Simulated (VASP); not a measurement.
## Geometry relaxation, with input and output: TiMoSe₃ (part 5 of 5)

The same run, continued: TiMoSe₃ (5 atoms in the cell); Kohn-Sham DFT of a periodic cell, PBE, VASP PAW PBE potentials, recommended, no spin polarisation (VASP 6.6.1); cutoff 520 eV, 3×3×3 k-mesh, Gaussian smearing of 0.15 eV. The structure was made by swapping elements on the sites of another compound; it need not be a known phase.

Geometry of the input (Å; fractional positions):
```
4.6838  0.0000  0.0000
0.0000  4.6838  0.0000
0.0000  0.0000  4.6838
Ti 0.0000  0.0000  0.0000
Mo 0.5000  0.5000  0.5000
Se 0.5000  0.5000  0.0000
Se 0.0000  0.5000  0.5000
Se 0.5000  0.0000  0.5000
```

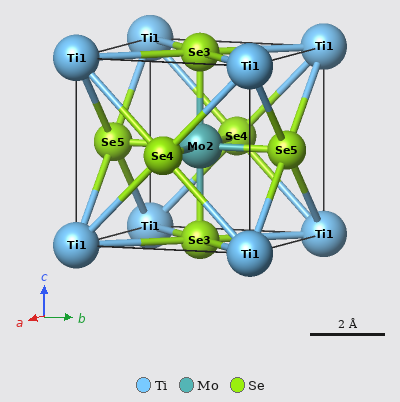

Figure 1. The geometry at step 4, counting from 0 (ball-and-stick view of the cell of the calculation, seen slightly off an axis; atoms are numbered from 1 in the order of the input).

### Parts of OUTCAR, continued
```
 k-point     4 :       0.3333    0.3333    0.3333
  band No.  band energies     occupation
      1     -55.9741      2.00000
      2     -52.4092      2.00000
      3     -30.1539      2.00000
      4     -30.1539      2.00000
      5     -30.1539      2.00000
      6     -28.6642      2.00000
      7     -28.6642      2.00000
      8     -28.6642      2.00000
      9      -7.8013      2.00000
     10      -7.3251      2.00000
     11      -7.3251      2.00000
     12      -0.3710      2.00000
     13       0.4074      2.00000
     14       0.4074      2.00000
     15       0.4512      2.00000
     16       0.7248      2.00000
     17       0.7248      2.00000
     18       4.4484      2.00000
     19       4.4484      2.00000
     20       5.1079      2.00000
     21       5.6141      1.60969
     22       5.6774      1.20690
     23       5.6789      1.19600
     24       5.9303      0.03389
     25       6.2692      0.00000
     26       6.6544      0.00000

------------------------ aborting loop because EDIFF is reached ----------------------------------------

  FORCE on cell =-STRESS in cart. coord.  units (eV):
  Direction    XX          YY          ZZ          XY          YZ          ZX
  --------------------------------------------------------------------------------------
  -------------------------------------------------------------------------------------
  Total        2.1390531      2.1390531      2.1390531      0.0000000     -0.0000000      0.0000000
  in kB       29.9244381     29.9244381     29.9244381      0.0000000     -0.0000000      0.0000000
  external PRESSURE =      29.9244381 kB  Pullay stress =       0.0000000 kB

 VOLUME and BASIS-vectors are now :
 -----------------------------------------------------------------------------
  energy-cutoff  :      520.00
  volume of cell :      114.53
      direct lattice vectors                 reciprocal lattice vectors
     4.856261280 -0.000000000 -0.000000000     0.205919728 -0.000000000  0.000000000
     0.000000000  4.856261280 -0.000000000     0.000000000  0.205919728  0.000000000
    -0.000000000 -0.000000000  4.856261280     0.000000000  0.000000000  0.205919728

 POSITION                                       TOTAL-FORCE (eV/Angst)
 -----------------------------------------------------------------------------------
      0.00000      0.00000      0.00000        -0.000000      0.000000      0.000000
      2.42813      2.42813      2.42813         0.000000     -0.000000      0.000000
      2.42813      2.42813     -0.00000        -0.000000      0.000000      0.000000
      0.00000      2.42813      2.42813        -0.000000     -0.000000      0.000000
      2.42813     -0.00000      2.42813        -0.000000     -0.000000      0.000000
 -----------------------------------------------------------------------------------
    total drift:                                0.000000      0.000000      0.000000

  FREE ENERGIE OF THE ION-ELECTRON SYSTEM (eV)
  ---------------------------------------------------
  free  energy   TOTEN  =       -26.8240444530 eV

  energy  without entropy=      -26.6668881190  energy(sigma->0) =      -26.74546629

--------------------------------------- Ionic step        8  -------------------------------------------

 number of electron      43.9999924 magnetization

------------------------ aborting loop because EDIFF is reached ----------------------------------------

  FORCE on cell =-STRESS in cart. coord.  units (eV):
  Direction    XX          YY          ZZ          XY          YZ          ZX
  --------------------------------------------------------------------------------------
  -------------------------------------------------------------------------------------
  Total       -0.5913641     -0.5913641     -0.5913641      0.0000000      0.0000000     -0.0000000
  in kB       -7.9111087     -7.9111087     -7.9111087      0.0000000      0.0000000     -0.0000000
  external PRESSURE =      -7.9111087 kB  Pullay stress =       0.0000000 kB

 VOLUME and BASIS-vectors are now :
 -----------------------------------------------------------------------------
  energy-cutoff  :      520.00
  volume of cell :      119.76
      direct lattice vectors                 reciprocal lattice vectors
     4.929195835 -0.000000000 -0.000000000     0.202872849 -0.000000000  0.000000000
     0.000000000  4.929195835 -0.000000000     0.000000000  0.202872849  0.000000000
    -0.000000000 -0.000000000  4.929195835     0.000000000  0.000000000  0.202872849

 POSITION                                       TOTAL-FORCE (eV/Angst)
 -----------------------------------------------------------------------------------
      0.00000      0.00000      0.00000        -0.000000      0.000000     -0.000000
      2.46460      2.46460      2.46460         0.000000     -0.000000     -0.000000
      2.46460      2.46460     -0.00000        -0.000000      0.000000     -0.000000
      0.00000      2.46460      2.46460        -0.000000      0.000000      0.000000
      2.46460     -0.00000      2.46460        -0.000000      0.000000     -0.000000
 -----------------------------------------------------------------------------------
    total drift:                                0.000000      0.000000      0.000000

  FREE ENERGIE OF THE ION-ELECTRON SYSTEM (eV)
  ---------------------------------------------------
  free  energy   TOTEN  =       -26.8601905766 eV

  energy  without entropy=      -26.6938686349  energy(sigma->0) =      -26.77702961

--------------------------------------- Ionic step        9  -------------------------------------------

 number of electron      43.9999929 magnetization

 Free energy of the ion-electron system (eV)
  ---------------------------------------------------
  ext. energy  EPLUGINS =         0.00000000
  ---------------------------------------------------
  free energy    TOTEN  =       -26.86318568 eV

  energy without entropy =      -26.69818820  energy(sigma->0) =      -26.78068694

 E-fermi :   5.3408     XC(G=0):  -9.8747

 val. band max:        5.3244911748   @ k =   0.0000   0.0000   0.0000
 cond. band min:       5.3806744304   @ k =   0.3333   0.0000   0.0000
 fundamental gap:      0.0561832555
 Fermi energy:         5.3407728464

 k-point     1 :       0.0000    0.0000    0.0000
  band No.  band energies     occupation
      1     -56.3595      2.00000
      2     -52.8012      2.00000
      3     -30.5140      2.00000
      4     -30.5140      2.00000
      5     -30.5140      2.00000
      6     -29.0558      2.00000
      7     -29.0558      2.00000
      8     -29.0558      2.00000
      9      -9.0682      2.00000
     10      -7.6213      2.00000
     11      -7.6213      2.00000
     12       0.7832      2.00000
     13       0.7832      2.00000
     14       0.7832      2.00000
     15       3.5763      2.00000
     16       3.5763      2.00000
     17       3.5763      2.00000
     18       3.6300      2.00000
     19       3.6300      2.00000
     20       3.6300      2.00000
     21       4.4963      2.00000
     22       4.4963      2.00000
     23       4.4963      2.00000
     24       4.9750      1.99944
     25       4.9750      1.99944
     26       5.3245      1.12200

 k-point     2 :       0.3333    0.0000    0.0000
  band No.  band energies     occupation
      1     -56.3597      2.00000
      2     -52.8012      2.00000
      3     -30.5161      2.00000
      4     -30.5137      2.00000
      5     -30.5137      2.00000
      6     -29.0563      2.00000
      7     -29.0558      2.00000
      8     -29.0558      2.00000
      9      -8.7424      2.00000
     10      -7.6629      2.00000
     11      -7.5970      2.00000
     12      -0.0457      2.00000
     13       1.0197      2.00000
     14       1.0197      2.00000
     15       1.9232      2.00000
     16       1.9232      2.00000
     17       2.0054      2.00000
     18       2.8079      2.00000
     19       3.6583      2.00000
     20       4.0950      2.00000
     21       4.0950      2.00000
     22       5.3807      0.70677
     23       5.5587      0.03990
     24       5.8101      0.00001
     25       5.8110      0.00001
     26       6.0309      0.00000

 k-point     3 :       0.3333    0.3333    0.0000
  band No.  band energies     occupation
      1     -56.3598      2.00000
      2     -52.8012      2.00000
      3     -30.5158      2.00000
      4     -30.5158      2.00000
      5     -30.5134      2.00000
      6     -29.0563      2.00000
      7     -29.0562      2.00000
      8     -29.0558      2.00000
      9      -8.4021      2.00000
     10      -7.6251      2.00000
     11      -7.6115      2.00000
     12      -0.3393      2.00000
     13       0.2268      2.00000
     14       0.3348      2.00000
     15       1.1752      2.00000
     16       1.6717      2.00000
     17       2.4921      2.00000
     18       2.6228      2.00000
     19       2.6447      2.00000
     20       4.3210      2.00000
     21       5.0578      1.99236
     22       5.2807      1.42868
     23       5.3932      0.62111
     24       5.5783      0.02512
     25       5.8665      0.00000
     26       6.1388      0.00000

 k-point     4 :       0.3333    0.3333    0.3333
  band No.  band energies     occupation
      1     -56.3599      2.00000
      2     -52.8012      2.00000
      3     -30.5155      2.00000
      4     -30.5155      2.00000
      5     -30.5155      2.00000
      6     -29.0562      2.00000
      7     -29.0562      2.00000
      8     -29.0562      2.00000
      9      -8.0363      2.00000
     10      -7.5921      2.00000
     11      -7.5921      2.00000
     12      -0.5793      2.00000
     13       0.2451      2.00000
     14       0.2451      2.00000
     15       0.2697      2.00000
     16       0.5262      2.00000
     17       0.5262      2.00000
     18       4.1207      2.00000
     19       4.1207      2.00000
     20       4.7515      2.00000
     21       5.2596      1.55595
     22       5.3190      1.16232
     23       5.3191      1.16181
     24       5.5337      0.06888
     25       5.8220      0.00001
     26       6.2263      0.00000

------------------------ aborting loop because EDIFF is reached ----------------------------------------

  FORCE on cell =-STRESS in cart. coord.  units (eV):
  Direction    XX          YY          ZZ          XY          YZ          ZX
  --------------------------------------------------------------------------------------
  -------------------------------------------------------------------------------------
  Total       -0.0176912     -0.0176912     -0.0176912     -0.0000000     -0.0000000      0.0000000
  in kB       -0.2389586     -0.2389586     -0.2389586     -0.0000000     -0.0000000      0.0000000
  external PRESSURE =      -0.2389586 kB  Pullay stress =       0.0000000 kB

 VOLUME and BASIS-vectors are now :
 -----------------------------------------------------------------------------
  energy-cutoff  :      520.00
  volume of cell :      118.62
      direct lattice vectors                 reciprocal lattice vectors
     4.913399392 -0.000000000 -0.000000000     0.203525079 -0.000000000  0.000000000
     0.000000000  4.913399392 -0.000000000     0.000000000  0.203525079  0.000000000
    -0.000000000 -0.000000000  4.913399392     0.000000000  0.000000000  0.203525079

 POSITION                                       TOTAL-FORCE (eV/Angst)
 -----------------------------------------------------------------------------------
      0.00000      0.00000      0.00000        -0.000000      0.000000      0.000000
      2.45670      2.45670      2.45670         0.000000     -0.000000      0.000000
      2.45670      2.45670     -0.00000        -0.000000      0.000000      0.000000
      0.00000      2.45670      2.45670        -0.000000      0.000000      0.000000
      2.45670     -0.00000      2.45670        -0.000000      0.000000      0.000000
 -----------------------------------------------------------------------------------
    total drift:                                0.000000      0.000000      0.000000

  FREE ENERGIE OF THE ION-ELECTRON SYSTEM (eV)
  ---------------------------------------------------
  free  energy   TOTEN  =       -26.8631856846 eV

  energy  without entropy=      -26.6981881980  energy(sigma->0) =      -26.78068694

 reached required accuracy - stopping structural energy minimisation
```

### CONTCAR
```
TiMoSe3
   1.00000000000000
     4.9133993920505432   -0.0000000000000000   -0.0000000000000000
     0.0000000000000000    4.9133993920505432   -0.0000000000000000
    -0.0000000000000000   -0.0000000000000000    4.9133993920505432
  Ti              Mo              Se
     1     1     3
Direct
     0.0000000000000000    0.0000000000000000    0.0000000000000000
     0.5000000000000000    0.5000000000000000    0.5000000000000000
     0.5000000000000000    0.5000000000000000    0.0000000000000000
     0.0000000000000000    0.5000000000000000    0.5000000000000000
     0.5000000000000000    0.0000000000000000    0.5000000000000000

  0.00000000E+00  0.00000000E+00  0.00000000E+00
  0.00000000E+00  0.00000000E+00  0.00000000E+00
  0.00000000E+00  0.00000000E+00  0.00000000E+00
  0.00000000E+00  0.00000000E+00  0.00000000E+00
  0.00000000E+00  0.00000000E+00  0.00000000E+00
```

### Trajectory as extended XYZ (Å, eV, eV/Å), 9 frames, from step=0 to step=8
```
5
Lattice="4.6838 0.0000 0.0000 0.0000 4.6838 0.0000 0.0000 0.0000 4.6838" Properties=species:S:1:pos:R:3:forces:R:3 step=0 energy=-26.16816
Ti    0.0000    0.0000    0.0000    0.0000   0.0000   0.0000
Mo    2.3419    2.3419    2.3419    0.0000   0.0000   0.0000
Se    2.3419    2.3419    0.0000    0.0000   0.0000   0.0000
Se    0.0000    2.3419    2.3419    0.0000   0.0000   0.0000
Se    2.3419    0.0000    2.3419    0.0000   0.0000   0.0000
5
Lattice="5.1498 -0.0000 -0.0000 0.0000 5.1498 -0.0000 -0.0000 -0.0000 5.1498" Properties=species:S:1:pos:R:3:forces:R:3 step=1 energy=-12.93596
Ti    0.0000    0.0000    0.0000    0.0000   0.0000   0.0000
Mo    2.5749    2.5749    2.5749    0.0000   0.0000   0.0000
Se    2.5749    2.5749    0.0000    0.0000   0.0000   0.0000
Se    0.0000    2.5749    2.5749    0.0000   0.0000   0.0000
Se    2.5749    0.0000    2.5749    0.0000   0.0000   0.0000
5
Lattice="5.3168 -0.0000 -0.0000 0.0000 5.3168 -0.0000 -0.0000 -0.0000 5.3168" Properties=species:S:1:pos:R:3:forces:R:3 step=2 energy=-20.37050
Ti    0.0000    0.0000    0.0000    0.0000   0.0000   0.0000
Mo    2.6584    2.6584    2.6584    0.0000   0.0000   0.0000
Se    2.6584    2.6584    0.0000    0.0000   0.0000   0.0000
Se    0.0000    2.6584    2.6584    0.0000   0.0000   0.0000
Se    2.6584    0.0000    2.6584    0.0000   0.0000   0.0000
5
Lattice="5.1985 -0.0000 -0.0000 0.0000 5.1985 -0.0000 -0.0000 -0.0000 5.1985" Properties=species:S:1:pos:R:3:forces:R:3 step=3 energy=-24.24865
Ti    0.0000    0.0000    0.0000    0.0000   0.0000   0.0000
Mo    2.5993    2.5993    2.5993    0.0000   0.0000   0.0000
Se    2.5993    2.5993    0.0000    0.0000   0.0000   0.0000
Se    0.0000    2.5993    2.5993    0.0000   0.0000   0.0000
Se    2.5993    0.0000    2.5993    0.0000   0.0000   0.0000
5
Lattice="5.1634 -0.0000 -0.0000 0.0000 5.1634 -0.0000 -0.0000 -0.0000 5.1634" Properties=species:S:1:pos:R:3:forces:R:3 step=4 energy=-25.86912
Ti    0.0000    0.0000    0.0000    0.0000   0.0000   0.0000
Mo    2.5817    2.5817    2.5817    0.0000   0.0000   0.0000
Se    2.5817    2.5817    0.0000    0.0000   0.0000   0.0000
Se    0.0000    2.5817    2.5817    0.0000   0.0000   0.0000
Se    2.5817    0.0000    2.5817    0.0000   0.0000   0.0000
5
Lattice="4.8192 -0.0000 -0.0000 0.0000 4.8192 -0.0000 -0.0000 -0.0000 4.8192" Properties=species:S:1:pos:R:3:forces:R:3 step=5 energy=-26.73919
Ti    0.0000    0.0000    0.0000    0.0000   0.0000   0.0000
Mo    2.4096    2.4096    2.4096    0.0000   0.0000   0.0000
Se    2.4096    2.4096    0.0000    0.0000   0.0000   0.0000
Se    4.8192    2.4096    2.4096    0.0000   0.0000   0.0000
Se    2.4096    0.0000    2.4096    0.0000   0.0000   0.0000
5
Lattice="4.8563 -0.0000 -0.0000 0.0000 4.8563 -0.0000 -0.0000 -0.0000 4.8563" Properties=species:S:1:pos:R:3:forces:R:3 step=6 energy=-26.82404
Ti    0.0000    0.0000    0.0000    0.0000   0.0000   0.0000
Mo    2.4281    2.4281    2.4281    0.0000   0.0000   0.0000
Se    2.4281    2.4281    0.0000    0.0000   0.0000   0.0000
Se    0.0000    2.4281    2.4281    0.0000   0.0000   0.0000
Se    2.4281    0.0000    2.4281    0.0000   0.0000   0.0000
5
Lattice="4.9292 -0.0000 -0.0000 0.0000 4.9292 -0.0000 -0.0000 -0.0000 4.9292" Properties=species:S:1:pos:R:3:forces:R:3 step=7 energy=-26.86019
Ti    0.0000    0.0000    0.0000    0.0000   0.0000   0.0000
Mo    2.4646    2.4646    2.4646    0.0000   0.0000   0.0000
Se    2.4646    2.4646    0.0000    0.0000   0.0000   0.0000
Se    0.0000    2.4646    2.4646    0.0000   0.0000   0.0000
Se    2.4646    0.0000    2.4646    0.0000   0.0000   0.0000
5
Lattice="4.9134 -0.0000 -0.0000 0.0000 4.9134 -0.0000 -0.0000 -0.0000 4.9134" Properties=species:S:1:pos:R:3:forces:R:3 step=8 energy=-26.86319
Ti    0.0000    0.0000    0.0000    0.0000   0.0000   0.0000
Mo    2.4567    2.4567    2.4567    0.0000   0.0000   0.0000
Se    2.4567    2.4567    0.0000    0.0000   0.0000   0.0000
Se    0.0000    2.4567    2.4567    0.0000   0.0000   0.0000
Se    2.4567    0.0000    2.4567    0.0000   0.0000   0.0000
```

### Results in brief

```tsv
quantity	value
outcome	converged
space group (tolerance 0.01 Å)	Pm-3m (221)
electrons treated	44
free energy	−26.8632 eV
Fermi energy	5.341 eV
gap on the k-point mesh	none (metallic)
pressure	−0.02 GPa
final volume	118.62 Å³
largest force (length of the vector) at the end	under 0.001 eV/Å
final cell	a = 4.913 Å, b = 4.913 Å, c = 4.913 Å, α = 90.00°, β = 90.00°, γ = 90.00°
wall time	2.4 min
peak memory	0.17 GiB
```

The volume changed by more than 5 % on the plane waves of the start, so the result carries a basis error; a second relaxation from the end is advised.

Hardware used: one MPI rank of Intel Xeon 6975P-C (Granite Rapids). The host was shared with other jobs.

Refining the calculation:

The output of the VASP run above holds a warning:

```
Your highest band is occupied at some k-points! Unless you are
performing a calculation for an insulator or semiconductor, without
unoccupied bands, you have included TOO FEW BANDS!! Please increase
the parameter NBANDS in file INCAR to ensure that the highest band
is unoccupied at all k-points. It is always recommended to include
a few unoccupied bands to accelerate the convergence of
molecular-dynamics runs (even for insulators or semiconductors),
since the presence of unoccupied bands improves wavefunction
prediction and helps to suppress 'band-crossings'.
```

With 26 bands the highest one wasn't always empty. A run without an empty band can't tell whether further states should be occupied, and if they should, its results are off.

So the calculation was run again with this line in the INCAR, and nothing else changed:

```
NBANDS = 37
```

The warning no longer appears.

|  | first run | second run |
| --- | --- | --- |
| energy per atom, σ → 0 (eV) | -5.3561 | -5.3556 |
| relaxed volume per atom (Å³) | 23.72 | 23.77 |
| relaxed length of the first cell vector (Å) | 4.913 | 4.917 |

Here the values hardly move, which could only be known by checking.

Both runs used VASP 6.6.1, the later one in a build with local bug fixes. The second took 64 s on one core of an Intel Xeon Platinum 8375C, on a shared host.

The run was launched with:

```sh
cat potpaw_PBE.64/Ti_sv/POTCAR potpaw_PBE.64/Mo_sv/POTCAR potpaw_PBE.64/Se/POTCAR > POTCAR
mpirun -np 1 vasp_std > vasp.out
```
